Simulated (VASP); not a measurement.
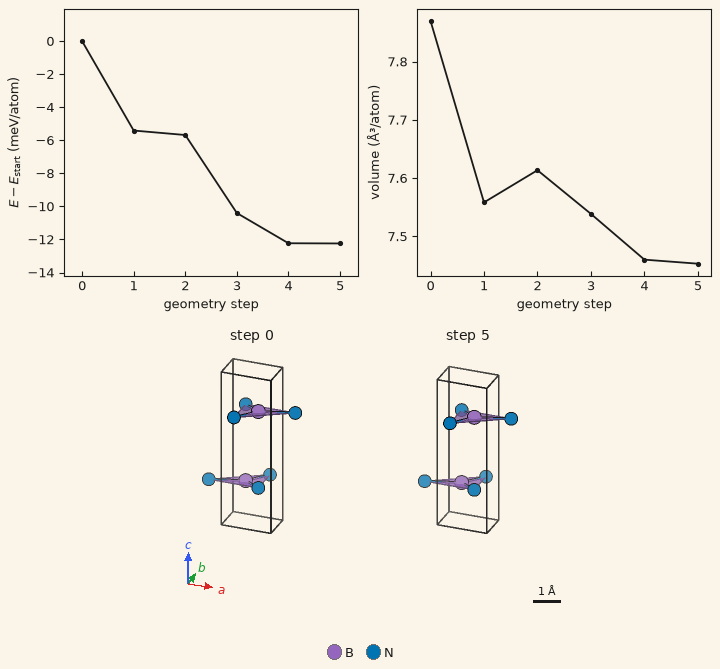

First and last geometry of a relaxation of crystalline BN (set up in P6_3/mmc), with the history of the run. Style: polyhedral. Shown: the cell of the calculation, slightly off an axis.

The run lets cell and atoms move.

Computed with Kohn-Sham DFT of a periodic cell, LDA, VASP PAW LDA potentials, recommended in VASP 6.6.1.

Input file:
```
SYSTEM = BN
PREC = Accurate
ENCUT = 350
EDIFF = 1E-7
ISMEAR = 0
SIGMA = 0.02
LREAL = .FALSE.
LASPH = .TRUE.
NELM = 80
ALGO = Normal
ISIF = 3
LWAVE = .FALSE.
LCHARG = .FALSE.
GGA = CA
IBRION = 2
NSW = 80
EDIFFG = -0.002
KPAR = 4
```

Run as
```bash
cat potpaw_LDA.64/B/POTCAR potpaw_LDA.64/N/POTCAR > POTCAR
mpirun -np 4 vasp_std > vasp.out
```

**Did the run converge, and what did it change?**

It converged. After 5 geometry steps the energy has fallen by 12.2 meV per atom. All forces vanish by symmetry, so only the cell relaxes. Pressure: −5.64 GPa at the start and 0.00 GPa at the end. The atoms keep their places relative to the cell (all moves are under 0.005 Å). The volume changes by −5.3 %, with a = b 2.475 → 2.472 Å (−0.1 %), c 5.932 → 5.632 Å (−5.1 %). The space group stays P6_3/mmc (No. 194).

Limits of the set-up: layers or molecules are held without a dispersion correction, so any spacing between them is unreliable.

Time and hardware: the LDA cell relaxation behind this (4 atoms in its input) needed 7.9 s of wall time on 4 MPI ranks of Intel Xeon Platinum 8375C (Ice Lake). The host was shared with other jobs.

Refining the calculation:

A setting needs another look in the VASP run above. ENCUT = 350 eV lies below the default cutoff (ENMAX) of the N potential. An incomplete basis shows most in the stress, where it acts as a false pressure (Pulay stress), and so also in a relaxed cell. The usual choice for stresses is about 1.3 times the largest ENMAX.

So the calculation was run again with this line in the INCAR, and nothing else changed:

```
ENCUT = 520
```

|  | first run | second run |
| --- | --- | --- |
| relaxed volume per atom (Å³) | 7.45 | 8.52 |
| relaxed length of the first cell vector (Å) | 2.472 | 2.491 |
| relaxed length of the third cell vector (Å) | 5.632 | 6.348 |
| gap on the k mesh (eV) | 4.02 | 4.19 |

With the change the relaxed volume per atom grows by 1.07 Å³ (14 %) and the gap rises by 0.17 eV. As far as this setting goes, the second run's values are the better ones. But the second run ends far from its input cell, whose plane waves it kept, so it should be relaxed again from there. The other settings and the input cell are as before, and weren't tested.

Both runs used VASP 6.6.1, the later one in a build with local bug fixes that don't change this comparison. The second took 28 s on one core of an Intel Xeon 6975P-C, on a shared host.
